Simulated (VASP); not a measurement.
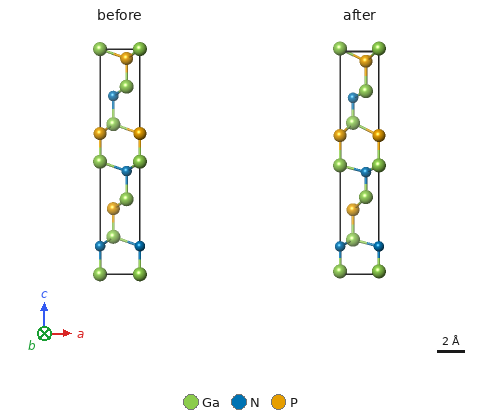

The structure of a crystal of Ga2PN (a generated structure, set up in R3m) before (left) and after (right) a relaxation, at one scale.

A ball-and-stick model of the conventional cell (3 times the calculation's cell), seen along the b axis. Lengths and directions refer to the drawn axes.

The run lets cell and atoms move.

Level of theory: Kohn-Sham DFT of a periodic cell, LDA, VASP PAW LDA potentials, recommended (VASP).

The input:
```
SYSTEM = Ga2PN
  PREC = Accurate
  ENCUT = 300
  EDIFF = 1E-6
  ISMEAR = 0
  SIGMA = 0.02
  LREAL = .False.
  LASPH = .True.
  NELM = 60
  ALGO = Normal
  ISIF = 3
  LWAVE = .False.
  LCHARG = .False.
  IBRION = 2
  NSW = 40
  EDIFFG = -0.01
```

Launched with:
```bash
cat potpaw_LDA.64/Ga_d/POTCAR potpaw_LDA.64/N/POTCAR potpaw_LDA.64/P/POTCAR > POTCAR
mpirun -np 1 vasp_std > vasp.out
```

Describe what moved and what it gained.

Answer. The energy falls by 0.870 eV per cell of the calculation in 14 geometry steps. Largest force component: 2.2 eV/Å at the start, 0.005 eV/Å at the end. The pressure goes from −4.95 to 0.09 GPa. The largest move relative to the cell is that of a Ga atom, 0.22 Å along +c. By element the largest moves are Ga 0.22 Å, P 0.04 Å. N stays in place. The volume changes by −6.0 %, with a = b 3.521 → 3.433 Å (−2.5 %), c 17.249 → 17.064 Å (−1.1 %). Among the contacts that change: Ga–N 2.156 → 1.912 Å, Ga–P 2.156 → 2.285 Å, Ga–N 2.156 → 2.048 Å, Ga–P 2.156 → 2.208 Å. Among the angles between lasting bonds that change: Ga–P–Ga 109.5° → 102.0°, P–Ga–P 109.5° → 102.0°, Ga–P–Ga 109.5° → 116.2°. The space group stays R3m (No. 160).

Cost: the LDA cell relaxation behind this (4 atoms in its input) needed 28 s of wall time on one MPI rank of Intel Xeon 6975P-C (Granite Rapids). The host was shared with other jobs, which can slow a run.

Refining the calculation:

A setting needs another look in the VASP run above. ENCUT = 300 eV lies below the default cutoff (ENMAX) of the N potential. An incomplete basis shows most in the stress, where it acts as a false pressure (Pulay stress), and so also in a relaxed cell. The usual choice for stresses is about 1.3 times the largest ENMAX.

The run was repeated with this line in the INCAR, and nothing else changed:

```
ENCUT = 520
```

|  | first run | second run |
| --- | --- | --- |
| relaxed volume per atom (Å³) | 14.51 | 15.23 |
| relaxed length of the first cell vector (Å) | 3.433 | 3.491 |
| relaxed length of the third cell vector (Å) | 6.023 | 6.115 |

With the change the relaxed volume per atom grows by 0.72 Å³ (5.0 %). As far as this setting goes, the second run's values are the better ones. The other settings and the input cell are as before, and weren't tested. The table's cell vectors are those of the input file, which needn't be the axes named or drawn above.

Both runs used VASP 6.6.1, the later one in a build with local bug fixes that don't change this comparison. The second took 131 s on one core of an Intel Xeon Platinum 8259CL, on a shared host.
